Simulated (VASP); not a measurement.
AlIn$_{3}$N$_{4}$: geometry relaxation (part 3 of 5)

The same run, continued: AlIn$_{3}$N$_{4}$ (8 atoms in the cell); Kohn-Sham DFT of a periodic cell, LDA, VASP PAW LDA potentials, recommended, no spin polarisation (VASP 6.6.1); cutoff 300 eV, 5×3×5 k-mesh, Gaussian smearing of 0.02 eV. 

Geometry of the input (Å; fractional positions):
```
-3.4433  0.0000  0.0000
0.0000  5.9640  0.0000
1.7217  -2.9820  -5.5594
Al 0.7498  0.4164  0.4995
In 0.2498  0.9164  0.4995
In 0.9998  0.3331  0.9995
In 0.4998  0.8331  0.9995
N  0.5602  0.2269  0.1205
N  0.0602  0.7269  0.1205
N  0.8102  0.1436  0.6205
N  0.3102  0.6436  0.6205
```

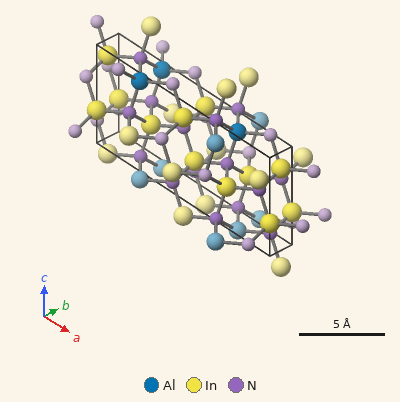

*The starting structure (ball-and-stick view of the cell 2 times as large as that of the calculation, set on its symmetry axes, seen slightly off an axis; neighbours outside the cell are drawn fainter). An atom can appear more than once, as a periodic image.*

Parts of OUTCAR, continued
```
  FORCE on cell =-STRESS in cart. coord.  units (eV):
  Direction    XX          YY          ZZ          XY          YZ          ZX
  --------------------------------------------------------------------------------------
  -------------------------------------------------------------------------------------
  Total      -13.1656001    -13.3514661    -13.2037276      0.0000000     -0.0142790      0.0000000
  in kB     -184.7590529   -187.3673982   -185.2941142      0.0000000     -0.2003845      0.0000000
  external PRESSURE =    -185.8068551 kB  Pullay stress =       0.0000000 kB

 VOLUME and BASIS-vectors are now :
 -----------------------------------------------------------------------------
  energy-cutoff  :      300.00
  volume of cell :      114.17
      direct lattice vectors                 reciprocal lattice vectors
    -3.443342600  0.000000000  0.000000000    -0.290415482  0.000000000 -0.089938489
     0.000000000  5.964044330  0.000000000     0.000000000  0.167671457 -0.089938489
     1.721671300 -2.982022170 -5.559355120     0.000000000  0.000000000 -0.179876978

 POSITION                                       TOTAL-FORCE (eV/Angst)
 -----------------------------------------------------------------------------------
     -1.72167      0.99401     -2.77703         0.000000     -0.140424      0.136186
      0.00000      3.97603     -2.77703         0.000000      0.121284      0.173129
     -1.72167     -0.99401     -5.55670         0.000000      0.105951     -0.174064
     -0.00000      1.98801     -5.55670         0.000000     -0.101045     -0.102138
     -1.72167      0.99401     -0.66977        -0.000000     -0.000382     -2.425812
      0.00000      3.97603     -0.66977         0.000000      0.001347      0.002535
     -1.72167     -0.99401     -3.44945         0.000000      2.356488      0.778406
     -0.00000      1.98801     -3.44945         0.000000     -2.343220      1.611756
 -----------------------------------------------------------------------------------
    total drift:                                0.000045     -0.001054     -0.000050

  FREE ENERGIE OF THE ION-ELECTRON SYSTEM (eV)
  ---------------------------------------------------
  free  energy   TOTEN  =       -52.1820776644 eV

  energy  without entropy=      -52.1820776644  energy(sigma->0) =      -52.18207766

--------------------------------------- Ionic step        2  -------------------------------------------

 number of electron      62.0000016 magnetization

------------------------ aborting loop because EDIFF is reached ----------------------------------------

  FORCE on cell =-STRESS in cart. coord.  units (eV):
  Direction    XX          YY          ZZ          XY          YZ          ZX
  --------------------------------------------------------------------------------------
  -------------------------------------------------------------------------------------
  Total       26.7100442     27.1479318     26.4566992      0.0000000     -0.3530156      0.0000000
  in kB      481.1210085    489.0085634    476.5575725      0.0000000     -6.3587765      0.0000000
  external PRESSURE =     482.2290481 kB  Pullay stress =       0.0000000 kB

 VOLUME and BASIS-vectors are now :
 -----------------------------------------------------------------------------
  energy-cutoff  :      300.00
  volume of cell :       88.95
      direct lattice vectors                 reciprocal lattice vectors
    -3.169965519  0.000000000  0.000000000    -0.315460845 -0.000009151 -0.097719169
     0.000000000  5.483856634 -0.000513548     0.000000000  0.182344268 -0.097702109
     1.584982760 -2.741449620 -5.116446602     0.000000000 -0.000018302 -0.195438339

 POSITION                                       TOTAL-FORCE (eV/Angst)
 -----------------------------------------------------------------------------------
     -1.58498      0.90799     -2.54995         0.000000      0.241941     -0.059074
      0.00000      3.66152     -2.54857        -0.000000     -0.622550     -1.122526
     -0.00000      1.83265     -0.00546         0.000000     -0.930997      0.302220
     -1.58498      4.56540     -0.00252         0.000000      0.823801      1.312834
     -1.58498      0.91403     -0.72424        -0.000000     -0.032654     -1.948990
      0.00000      3.65602     -0.61667         0.000000      0.148693      0.053888
     -1.58498     -0.80915     -3.14016         0.000000      1.716666      0.383470
     -0.00000      1.72430     -3.10339         0.000000     -1.344898      1.078179
 -----------------------------------------------------------------------------------
    total drift:                                0.000043      0.000133     -0.000146

  FREE ENERGIE OF THE ION-ELECTRON SYSTEM (eV)
  ---------------------------------------------------
  free  energy   TOTEN  =       -51.6823513694 eV

  energy  without entropy=      -51.6823513694  energy(sigma->0) =      -51.68235137

--------------------------------------- Ionic step        3  -------------------------------------------

 number of electron      62.0000012 magnetization

------------------------ aborting loop because EDIFF is reached ----------------------------------------

  FORCE on cell =-STRESS in cart. coord.  units (eV):
  Direction    XX          YY          ZZ          XY          YZ          ZX
  --------------------------------------------------------------------------------------
  -------------------------------------------------------------------------------------
  Total        3.1473747      3.1144674      2.8315827      0.0000000     -0.2353620      0.0000000
  in kB       49.4786167     48.9612939     44.5141763      0.0000000     -3.7000319      0.0000000
  external PRESSURE =      47.6513623 kB  Pullay stress =       0.0000000 kB

 VOLUME and BASIS-vectors are now :
 -----------------------------------------------------------------------------
  energy-cutoff  :      300.00
  volume of cell :      101.92
      direct lattice vectors                 reciprocal lattice vectors
    -3.316194662  0.000000000  0.000000000    -0.301550452 -0.000003886 -0.093397238
     0.000000000  5.740708580 -0.000238852     0.000000000  0.174190639 -0.093389994
     1.658097331 -2.870131651 -5.353357951     0.000000000 -0.000007772 -0.186794476

 POSITION                                       TOTAL-FORCE (eV/Angst)
 -----------------------------------------------------------------------------------
     -1.65810      0.95417     -2.67158         0.000000     -0.163472      0.165379
      0.00000      3.82961     -2.67098         0.000000     -0.092995     -0.164275
     -0.00000      1.91563     -0.00091         0.000000     -0.156768     -0.087541
     -0.00000      1.91183     -5.35299         0.000000      0.136997      0.303025
     -1.65810      0.95681     -0.69221        -0.000000     -0.016136     -2.546707
      0.00000      3.82719     -0.64508         0.000000      0.045567      0.019743
     -1.65810     -0.91088     -3.30653         0.000000      2.430133      0.747603
     -0.00000      1.86819     -3.29042        -0.000000     -2.183325      1.562774
 -----------------------------------------------------------------------------------
    total drift:                               -0.000021     -0.000223      0.000199

  FREE ENERGIE OF THE ION-ELECTRON SYSTEM (eV)
  ---------------------------------------------------
  free  energy   TOTEN  =       -53.1933200852 eV

  energy  without entropy=      -53.1933200852  energy(sigma->0) =      -53.19332009

[... ionic steps 4 to 26 ...]

--------------------------------------- Ionic step       27  -------------------------------------------

 number of electron      61.9999982 magnetization

------------------------ aborting loop because EDIFF is reached ----------------------------------------

  FORCE on cell =-STRESS in cart. coord.  units (eV):
  Direction    XX          YY          ZZ          XY          YZ          ZX
  --------------------------------------------------------------------------------------
  -------------------------------------------------------------------------------------
  Total        0.0240314     -0.0309034     -0.0201074      0.0000000     -0.0340353      0.0000000
  in kB        0.3748758     -0.4820750     -0.3136639      0.0000000     -0.5309303      0.0000000
  external PRESSURE =      -0.1402877 kB  Pullay stress =       0.0000000 kB

 VOLUME and BASIS-vectors are now :
 -----------------------------------------------------------------------------
  energy-cutoff  :      300.00
  volume of cell :      102.71
      direct lattice vectors                 reciprocal lattice vectors
    -3.309370220  0.000000000  0.000000000    -0.302172297 -0.000184857 -0.092692514
     0.000000000  5.753498774 -0.011474204     0.000000000  0.173623118 -0.092346407
     1.654685110 -2.866007820 -5.388463176     0.000000000 -0.000369713 -0.185385028

 POSITION                                       TOTAL-FORCE (eV/Angst)
 -----------------------------------------------------------------------------------
     -1.65469      0.94522     -2.68750        -0.000000      0.013051      0.002847
      0.00000      3.87441     -2.70903         0.000000      0.009008      0.005337
     -0.00000      1.89795     -0.06958         0.000000      0.002717      0.000185
     -0.00000      1.93678     -5.29495         0.000000      0.002245     -0.005669
     -1.65469      0.91014     -0.83466        -0.000000     -0.015002      0.001261
      0.00000      3.85761     -0.65557        -0.000000     -0.005850      0.000331
     -1.65469     -0.78838     -3.36556         0.000000     -0.001700      0.004300
     -0.00000      1.78740     -3.18365         0.000000     -0.004469     -0.008592
 -----------------------------------------------------------------------------------
    total drift:                                0.000087     -0.001734      0.002304

  FREE ENERGIE OF THE ION-ELECTRON SYSTEM (eV)
  ---------------------------------------------------
  free  energy   TOTEN  =       -53.7575419116 eV

  energy  without entropy=      -53.7575419116  energy(sigma->0) =      -53.75754191

--------------------------------------- Ionic step       28  -------------------------------------------

 number of electron      61.9999982 magnetization

------------------------ aborting loop because EDIFF is reached ----------------------------------------

  FORCE on cell =-STRESS in cart. coord.  units (eV):
  Direction    XX          YY          ZZ          XY          YZ          ZX
  --------------------------------------------------------------------------------------
  -------------------------------------------------------------------------------------
  Total        0.0416642      0.0262083     -0.0249252      0.0000000     -0.0283175      0.0000000
  in kB        0.6500720      0.4089183     -0.3888992      0.0000000     -0.4418271      0.0000000
  external PRESSURE =       0.2233637 kB  Pullay stress =       0.0000000 kB

 VOLUME and BASIS-vectors are now :
 -----------------------------------------------------------------------------
  energy-cutoff  :      300.00
  volume of cell :      102.69
      direct lattice vectors                 reciprocal lattice vectors
    -3.309189119  0.000000000  0.000000000    -0.302188834 -0.000191197 -0.092693193
     0.000000000  5.752661162 -0.011865918     0.000000000  0.173642134 -0.092335246
     1.654594559 -2.865223250 -5.388229314     0.000000000 -0.000382393 -0.185386386

 POSITION                                       TOTAL-FORCE (eV/Angst)
 -----------------------------------------------------------------------------------
     -1.65459      0.94605     -2.68697         0.000000      0.005685     -0.006637
      0.00000      3.87456     -2.70939         0.000000      0.010637      0.005860
     -0.00000      1.89762     -0.07011         0.000000     -0.007406      0.011300
     -0.00000      1.93616     -5.29513         0.000000      0.004070     -0.000454
     -1.65459      0.90918     -0.83452         0.000000     -0.006570      0.000584
      0.00000      3.85658     -0.65575        -0.000000     -0.000285     -0.008579
     -1.65459     -0.78754     -3.36540         0.000000     -0.001609     -0.001157
     -0.00000      1.78770     -3.18407         0.000000     -0.004523     -0.000917
 -----------------------------------------------------------------------------------
    total drift:                                0.000087     -0.001461      0.001539

  FREE ENERGIE OF THE ION-ELECTRON SYSTEM (eV)
  ---------------------------------------------------
  free  energy   TOTEN  =       -53.7575614210 eV

  energy  without entropy=      -53.7575614210  energy(sigma->0) =      -53.75756142

--------------------------------------- Ionic step       29  -------------------------------------------

 number of electron      61.9999982 magnetization

 Free energy of the ion-electron system (eV)
  ---------------------------------------------------
  ext. energy  EPLUGINS =         0.00000000
  ---------------------------------------------------
  free energy    TOTEN  =       -53.75758291 eV

  energy without entropy =      -53.75758291  energy(sigma->0) =      -53.75758291

 E-fermi :   7.7339     XC(G=0): -11.6747

 val. band max:        7.6297948759   @ k =   0.0000   0.0000   0.0000
 cond. band min:       8.2807268817   @ k =   0.0000   0.0000   0.0000
 fundamental gap:      0.6509320058
 Fermi energy:         7.7339323697

 k-point     1 :       0.0000    0.0000    0.0000
  band No.  band energies     occupation
      1      -7.9219      2.00000
      2      -7.8238      2.00000
      3      -7.3560      2.00000
      4      -7.1037      2.00000
      5      -5.9053      2.00000
      6      -5.8279      2.00000
      7      -5.7969      2.00000
      8      -5.7423      2.00000
      9      -5.6680      2.00000
     10      -5.5607      2.00000
     11      -5.5225      2.00000
     12      -5.4585      2.00000
     13      -5.4336      2.00000
     14      -5.2774      2.00000
     15      -5.2252      2.00000
     16      -5.1813      2.00000
     17      -4.1850      2.00000
     18      -4.0482      2.00000
     19      -3.2689      2.00000
     20       0.9497      2.00000
     21       1.4390      2.00000
     22       1.5385      2.00000
     23       5.1594      2.00000
     24       5.3730      2.00000
     25       5.8272      2.00000
     26       5.9580      2.00000
     27       6.4430      2.00000
     28       6.6311      2.00000
     29       7.3757      2.00000
     30       7.4698      2.00000
     31       7.6298      2.00000
     32       8.2807      0.00000
     33      11.2906      0.00000
     34      11.4939      0.00000
     35      11.5115      0.00000
     36      14.6496      0.00000
     37      15.0972      0.00000

 k-point     2 :       0.2000    0.0000   -0.0000
  band No.  band energies     occupation
      1      -7.8201      2.00000
      2      -7.7259      2.00000
      3      -7.3538      2.00000
      4      -7.0826      2.00000
      5      -5.8177      2.00000
      6      -5.7610      2.00000
      7      -5.6998      2.00000
      8      -5.6534      2.00000
      9      -5.6273      2.00000
     10      -5.5677      2.00000
     11      -5.5198      2.00000
     12      -5.4817      2.00000
     13      -5.4187      2.00000
     14      -5.3520      2.00000
     15      -5.2988      2.00000
     16      -5.2022      2.00000
     17      -4.0379      2.00000
     18      -3.7891      2.00000
     19      -3.0309      2.00000
     20       1.4729      2.00000
     21       1.7244      2.00000
     22       1.9370      2.00000
     23       3.7831      2.00000
     24       4.5519      2.00000
     25       5.0693      2.00000
     26       5.4626      2.00000
     27       5.6610      2.00000
     28       6.0139      2.00000
     29       6.4181      2.00000
     30       7.1365      2.00000
     31       7.2357      2.00000
     32       9.9121      0.00000
     33      12.1916      0.00000
     34      12.4054      0.00000
     35      12.9535      0.00000
     36      14.3744      0.00000
     37      14.8055      0.00000
```

(Continued in part 4 of 5.)

Cost: the LDA cell relaxation behind this (8 atoms in its input) needed 3.3 min of wall time on 2 MPI ranks of Intel Xeon Platinum 8559C (Emerald Rapids). Command: `mpirun -np 2 vasp_std > vasp.out`. The host was shared with other jobs.

Refining the calculation:

A setting needs another look in the VASP run above. ENCUT = 300 eV lies below the default cutoff (ENMAX) of the N potential. An incomplete basis shows most in the stress, where it acts as a false pressure (Pulay stress), and so also in a relaxed cell. The usual choice for stresses is about 1.3 times the largest ENMAX.

The run was repeated with this line in the INCAR, all else as before:

```
ENCUT = 520
```

|  | first run | second run |
| --- | --- | --- |
| relaxed volume per atom (Å³) | 12.84 | 13.77 |
| relaxed length of the first cell vector (Å) | 3.310 | 3.391 |
| relaxed length of the second cell vector (Å) | 5.753 | 5.888 |
| relaxed length of the third cell vector (Å) | 6.322 | 6.468 |
| gap on the k mesh (eV) | 0.65 | 0.49 |

With the change the relaxed volume per atom grows by 0.93 Å³ (7.2 %) and the gap falls by 0.16 eV. As far as this setting goes, the second run's values are the better ones. The other settings and the input cell are as before, and weren't tested. The table's cell vectors are those of the input file, which needn't be the axes named or drawn above.

Both runs used VASP 6.6.1, the later one in a build with local bug fixes that don't change this comparison. The second took 12 min on one core of an Intel Xeon 6975P-C, on a shared host.
